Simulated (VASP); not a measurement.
## Geometry relaxation of HfIn2Se5 (part 2 of 4)

Continued. System: HfIn2Se5 (P1, 8 atoms in the cell). Method: Kohn-Sham DFT of a periodic cell, PBE, VASP PAW PBE potentials, recommended, no spin polarisation (VASP 6.6.1); cutoff 520 eV, 5×5×1 k-mesh, Gaussian smearing of 0.05 eV. The structure was built on a prototype by a generator; it need not be a known phase.

Geometry of the input (Å; fractional positions):
```
4.0230  -0.0465  -0.0535
-2.0518  3.4472  0.0297
-0.2379  0.0152  17.7209
Hf 0.0217  0.0307  0.0005
In 0.6650  0.3311  0.6217
In 0.3287  0.6702  0.3815
Se 0.9719  0.9783  0.6954
Se 0.6774  0.3514  0.4793
Se 0.9860  0.9902  0.3018
Se 0.3351  0.6547  0.0873
Se 0.6635  0.3162  0.9160
```

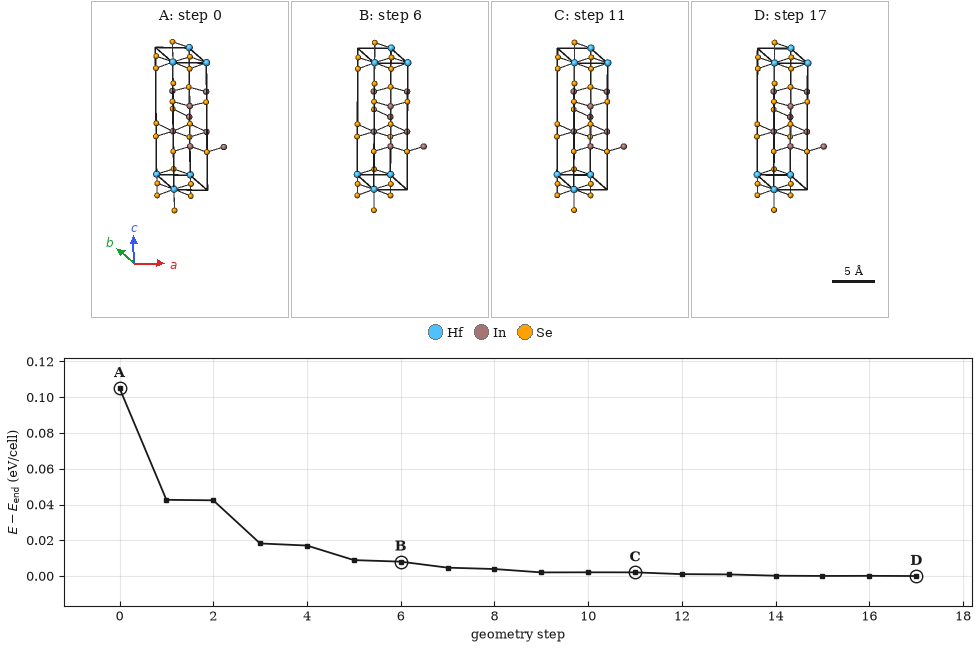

**Figure 1.** Frames of the relaxation (ball-and-stick view of the cell of the calculation, with bonded neighbours outside it, seen at an oblique angle) above the curves, on which the letters mark them (steps are counted from 0).

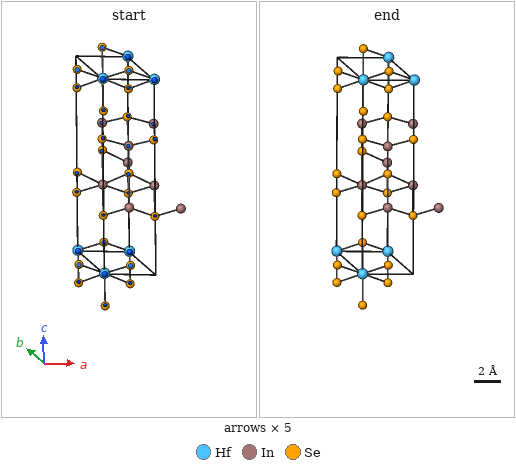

**Figure 2.** Before (left) and after (right) the relaxation, at one scale (ball-and-stick view of the cell of the calculation, with bonded neighbours outside it, seen at an oblique angle). The blue arrows give the displacements (without the part carried along by the change of the cell), magnified 5 times. The energy falls by 0.105 eV per cell of the calculation in 17 geometry steps. The largest force component goes from 0.43 to 0.026 eV/Å. The atom that moves furthest relative to the cell is Hf1 (0.11 Å). Largest moves by element: Hf 0.11 Å, Se 0.07 Å, In 0.04 Å. Cell: a 4.024 → 3.974 Å (−1.2 %), b 4.012 → 3.969 Å (−1.1 %), c 17.723 → 17.659 Å (−0.4 %), α 89.1° → 90.1°, β 91.5° → 90.3°, γ 121.4° → 120.0°. Volume −1.2 %. Among the contacts that change: Hf1–Se8 2.870 → 2.732 Å, Hf1–Se7 2.836 → 2.720 Å, In2–Se4 2.740 → 2.639 Å, In3–Se5 2.908 → 2.842 Å. Among the angles that change: Se7–Hf1–Se8 93.1° → 86.7°, Se7–Hf1–Se8 174.3° → 179.5°, Se7–Hf1–Se8 82.7° → 86.6°. The space group stays P1 (No. 1). (Atoms are counted from 1 in the order of the input.)

## Parts of OUTCAR
```
PREC = Normal
   ENCUT = 520
   EDIFF = 1E-5
   ISMEAR = 0
   LREAL = Auto
   LASPH = True
   NELM = 80
   ISIF = 3
   GGA = PE
   IBRION = 2
   NSW = 110
   EDIFFG = -0.03
   ISYM = 0

 ion  position               nearest neighbor table
   1  0.022  0.031  0.000-   7 2.64   8 2.68   8 2.70   7 2.84   7 2.84   8 2.87
   2  0.665  0.331  0.622-   5 2.52   4 2.58   4 2.63   4 2.74
   3  0.329  0.670  0.382-   6 2.69   6 2.69   6 2.73   5 2.86   5 2.88   5 2.91
   4  0.972  0.978  0.695-   2 2.58   2 2.63   2 2.74
   5  0.677  0.351  0.479-   2 2.52   3 2.86   3 2.88   3 2.91
   6  0.986  0.990  0.302-   3 2.69   3 2.69   3 2.73
   7  0.335  0.655  0.087-   1 2.64   1 2.84   1 2.84
   8  0.663  0.316  0.916-   1 2.68   1 2.70   1 2.87

IMPORTANT INFORMATION: All symmetrisations will be switched off!
NOSYMM: (Re-)initialisation of all symmetry stuff for point group C_1.

----------------------------------------------------------------------------------------

                                     Primitive cell

  volume of cell :     244.0157

  direct lattice vectors                    reciprocal lattice vectors
     4.022961520 -0.046507010 -0.053481660     0.250338274  0.148973993  0.003233006
    -2.051757520  3.447161680  0.029691900     0.003374115  0.292103775 -0.000204538
    -0.237877340  0.015156390 17.720934130     0.000749866 -0.000039825  0.056440534

  length of vectors
     4.023585787  4.011672242 17.722537115     0.291329632  0.292123333  0.056445529

  position of ions in fractional coordinates (direct lattice)
     0.021703420  0.030659770  0.000467040
     0.664961290  0.331137540  0.621729270
     0.328698220  0.670212530  0.381511710
     0.971943170  0.978293500  0.695396200
     0.677366780  0.351443300  0.479325380
     0.986046980  0.990222600  0.301788280
     0.335073270  0.654715930  0.087307770
     0.663460520  0.316183690  0.916019510

  ion indices of the primitive-cell ions
   primitive index   ion index
                 1           1
                 2           2
                 3           3
                 4           4
                 5           5
                 6           6
                 7           7
                 8           8

----------------------------------------------------------------------------------------

 KPOINTS: Automatic mesh

Automatic generation of k-mesh.
 Grid dimensions read from file:
 generate k-points for:    5    5    1

 Generating k-lattice:

  Cartesian coordinates                     Fractional coordinates (reciprocal lattice)
     0.050067655  0.029794799  0.000646601     0.200000000 -0.000000000  0.000000000
     0.000674823  0.058420755 -0.000040908    -0.000000000  0.200000000  0.000000000
     0.000749866 -0.000039825  0.056440534     0.000000000  0.000000000  1.000000000

  Length of vectors
     0.058265926  0.058424667  0.056445529

  Shift w.r.t. Gamma in fractional coordinates (k-lattice)
     0.000000000  0.000000000  0.000000000

 Subroutine IBZKPT returns following result:
 ===========================================

 Found     13 irreducible k-points:

 Following reciprocal coordinates:
            Coordinates               Weight
  0.000000  0.000000  0.000000      1.000000
  0.200000  0.000000 -0.000000      2.000000
  0.400000  0.000000 -0.000000      2.000000
 -0.000000  0.200000  0.000000      2.000000
  0.200000  0.200000 -0.000000      2.000000
  0.400000  0.200000 -0.000000      2.000000
 -0.400000  0.200000  0.000000      2.000000
 -0.200000  0.200000  0.000000      2.000000
 -0.000000  0.400000  0.000000      2.000000
  0.200000  0.400000 -0.000000      2.000000
  0.400000  0.400000 -0.000000      2.000000
 -0.400000  0.400000  0.000000      2.000000
 -0.200000  0.400000  0.000000      2.000000
   k-points           NKPTS =     13   k-points in BZ     NKDIM =     13   number of bands    NBANDS=     39
   number of dos      NEDOS =    301   number of ions     NIONS =      8
   total plane-waves  NPLWV =  57600
   dimension x,y,z NGX =    24 NGY =   24 NGZ =  100
   dimension x,y,z NGXF=    48 NGYF=   48 NGZF=  200
   ions per type =               1   2   5
   NGX,Y,Z   is equivalent  to a cutoff of   9.92,  9.95,  9.38 a.u.
   NGXF,Y,Z  is equivalent  to a cutoff of  19.83, 19.89, 18.76 a.u.
 SYSTEM =  unknown system
   PREC   = normal    normal or accurate (medium, high low for compatibility)
   ISTART =      0    job   : 0-new  1-cont  2-samecut
   ICHARG =      2    charge: 1-file 2-atom 10-const
   ISPIN  =      1    spin polarized calculation?
   LNONCOLLINEAR =      F non collinear calculations
   LSORBIT =      F    spin-orbit coupling
   LASPH  =      T    aspherical Exc in radial PAW
   ENCUT  =  520.0 eV  38.22 Ry    6.18 a.u.   7.48  7.46 32.95*2*pi/ulx,y,z
   NELM   =     80;   NELMIN=  2; NELMDL= -5     # of ELM steps
   EDIFF  = 0.1E-04   stopping-criterion for ELM
   LREAL  =      T    real-space projection
   EDIFFG = -.3E-01   stopping-criterion for IOM
   NSW    =    110    number of steps for IOM
   IBRION =      2    ionic relax: 0-MD 1-quasi-New 2-CG
   NFREE  =      1    steps in history (QN), initial steepest desc. (CG)
   ISIF   =      3    stress and relaxation
   ISYM   =      0    0-nonsym 1-usesym 2-fastsym
   POTIM  = 0.5000    time-step for ionic-motion
   TEBEG  =    0.0;   TEEND  =   0.0 temperature during run
   PSTRESS=    0.0 pullay stress
   NELECT =      66.0000    total number of electrons
   NUPDOWN=      -1.0000    fix difference up-down
   EMIN   =  10.00;   EMAX   =-10.00  energy-range for DOS
   EFERMI =   0.00;   METHOD = LEGACY
   ISMEAR =     0;   SIGMA  =   0.05  broadening in eV -4-tet -1-fermi 0-gaus
   EFERMI_NEDOS =   21; number of points for ismear=-14 and -15
   IALGO  =     68    algorithm
   IMIX   =      4    mixing-type and parameters
     AMIX     =   0.40;   BMIX     =  1.00
     AMIX_MAG =   1.60;   BMIX_MAG =  1.00
  volume/ion in A,a.u.               =      30.50       205.84
  Fermi-wavevector in a.u.,A,eV,Ry     =   1.058726  2.000702 15.250778  1.120901
  Thomas-Fermi vector in A             =   2.194046
   LORBIT       =      0    0 simple, 1 ext, 2 COOP (PROOUT), +10 PAW based schemes
   GGA     = PE    functional components
   LHFCALC =     F    Hartree Fock is set to
   AEXX    =    0.0000 exact exchange contribution
   IVDW    =     0    specifies the selected vdW correction
   LEPSILON=     F    determine dielectric tensor
   LRPA    =     F    only Hartree local field effects (RPA)
 conjugate gradient relaxation of ions
 non-spin polarized calculation
 RMM-DIIS sequential band-by-band and
 Gauss-broadening in eV      SIGMA  =   0.05
  energy-cutoff  :      520.00
  volume of cell :      244.02
 maximum number of plane-waves:      6599
   NGX = 15   NGY = 15   NGZ = 65

--------------------------------------- Ionic step        1  -------------------------------------------

 number of electron      65.9999990 magnetization

 Free energy of the ion-electron system (eV)
  ---------------------------------------------------
  ext. energy  EPLUGINS =         0.00000000
  ---------------------------------------------------
  free energy    TOTEN  =       -38.76337596 eV

  energy without entropy =      -38.76337596  energy(sigma->0) =      -38.76337596

------------------------ aborting loop because EDIFF is reached ----------------------------------------

  FORCE on cell =-STRESS in cart. coord.  units (eV):
  Direction    XX          YY          ZZ          XY          YZ          ZX
  --------------------------------------------------------------------------------------
  -------------------------------------------------------------------------------------
  Total       -2.2972493     -0.3626566     -0.9979925      0.5360718      0.3430848      1.0646312
  in kB      -15.0834574     -2.3811585     -6.5526967      3.5197820      2.2526529      6.9902382
  external PRESSURE =      -8.0057709 kB  Pullay stress =       0.0000000 kB

 VOLUME and BASIS-vectors are now :
 -----------------------------------------------------------------------------
  energy-cutoff  :      520.00
  volume of cell :      244.02
      direct lattice vectors                 reciprocal lattice vectors
     4.022961520 -0.046507010 -0.053481660     0.250338274  0.148973993  0.003233006
    -2.051757520  3.447161680  0.029691900     0.003374115  0.292103775 -0.000204538
    -0.237877340  0.015156390 17.720934130     0.000749866 -0.000039825  0.056440534

 POSITION                                       TOTAL-FORCE (eV/Angst)
 -----------------------------------------------------------------------------------
      0.02429      0.10469      0.00803         0.031649     -0.200115      0.262739
      1.84780      1.11998     10.99189        -0.266290     -0.416355      0.134695
     -0.14353      2.30083      6.76306         0.070359     -0.045198     -0.139425
      1.73745      3.33767     12.30014         0.338573      0.428706      0.059773
      1.88992      1.18724      8.46830        -0.068383     -0.079591     -0.322016
      1.86334      3.37217      5.32464        -0.051723      0.118619      0.265537
     -0.01610      2.24265      1.54869         0.128574      0.107059     -0.433045
      1.80244      1.07296     16.20663        -0.182759      0.086875      0.171743
 -----------------------------------------------------------------------------------
    total drift:                                0.031325     -0.034910      0.012642

  FREE ENERGIE OF THE ION-ELECTRON SYSTEM (eV)
  ---------------------------------------------------
  free  energy   TOTEN  =       -38.7633759603 eV

  energy  without entropy=      -38.7633759603  energy(sigma->0) =      -38.76337596

--------------------------------------- Ionic step        2  -------------------------------------------

 number of electron      65.9999981 magnetization

------------------------ aborting loop because EDIFF is reached ----------------------------------------

  FORCE on cell =-STRESS in cart. coord.  units (eV):
  Direction    XX          YY          ZZ          XY          YZ          ZX
  --------------------------------------------------------------------------------------
  -------------------------------------------------------------------------------------
  Total        0.7319653      1.1302929      0.8289375      0.5394998     -0.2054960      0.2845089
  in kB        4.9140415      7.5882092      5.5650630      3.6219259     -1.3795955      1.9100473
  external PRESSURE =       6.0224379 kB  Pullay stress =       0.0000000 kB

 VOLUME and BASIS-vectors are now :
 -----------------------------------------------------------------------------
  energy-cutoff  :      520.00
  volume of cell :      238.65
      direct lattice vectors                 reciprocal lattice vectors
     3.966737028 -0.033510961 -0.027428281     0.253359739  0.148476965  0.001307096
    -2.011999930  3.433051679  0.023472614     0.002467300  0.292737718 -0.000831030
    -0.120763138  0.051017373 17.612789707     0.000391267 -0.000158910  0.056780066

 POSITION                                       TOTAL-FORCE (eV/Angst)
 -----------------------------------------------------------------------------------
      0.02590      0.09495      0.02094        -0.028683     -0.248861      0.131120
      1.88370      1.12618     10.94626        -0.159937     -0.122282     -0.068222
     -0.08738      2.30714      6.71953        -0.027705     -0.058758      0.018889
      1.81933      3.38213     12.24719         0.214169      0.135878      0.194629
      1.91858      1.20440      8.41646        -0.056969     -0.109019     -0.076252
      1.88026      3.38757      5.32426         0.040446      0.147499     -0.059517
      0.00731      2.24603      1.52320         0.020475      0.105413     -0.066039
      1.87636      1.11415     16.13107        -0.001796      0.150130     -0.074609
 -----------------------------------------------------------------------------------
    total drift:                               -0.042069     -0.014689     -0.003168

  FREE ENERGIE OF THE ION-ELECTRON SYSTEM (eV)
  ---------------------------------------------------
  free  energy   TOTEN  =       -38.8258331239 eV

  energy  without entropy=      -38.8258331239  energy(sigma->0) =      -38.82583312

--------------------------------------- Ionic step        3  -------------------------------------------

 number of electron      65.9999981 magnetization

------------------------ aborting loop because EDIFF is reached ----------------------------------------
```

(Continued in part 3 of 4.)

Cost: the PBE cell relaxation behind this (8 atoms in its input) took 6 min (wall time) on one MPI rank of Intel Xeon 6975P-C (Granite Rapids). Launch command: `mpirun -np 1 vasp_std > vasp.out`. The host was shared, so the time is rough.

A closer look at the VASP input:

There is a warning in the output of the VASP run above:

```
You have a (more or less) 'small supercell' and for smaller cells
it is recommended to use the reciprocal-space projection scheme!
The real-space optimization is not efficient for small cells and it
is also less accurate ...
Therefore, set LREAL=.FALSE. in the INCAR file.
```

LREAL = Auto evaluates the projectors on a real-space grid. That approximation is meant to save time in large cells, and LREAL = .FALSE. avoids its error.

So the calculation was run again with this line in the INCAR, and nothing else changed:

```
LREAL = .FALSE.
```

The warning no longer appears.

|  | first run | second run |
| --- | --- | --- |
| relaxed length of the first cell vector (Å) | 3.974 | 3.978 |
| relaxed length of the second cell vector (Å) | 3.969 | 3.971 |
| relaxed length of the third cell vector (Å) | 17.659 | 17.654 |

Here the values hardly move, which could only be known by checking.

Both runs used VASP 6.6.1, the later one in a build with local bug fixes. The second took 12 min on one core of an Intel Xeon 6975P-C, on a shared host.
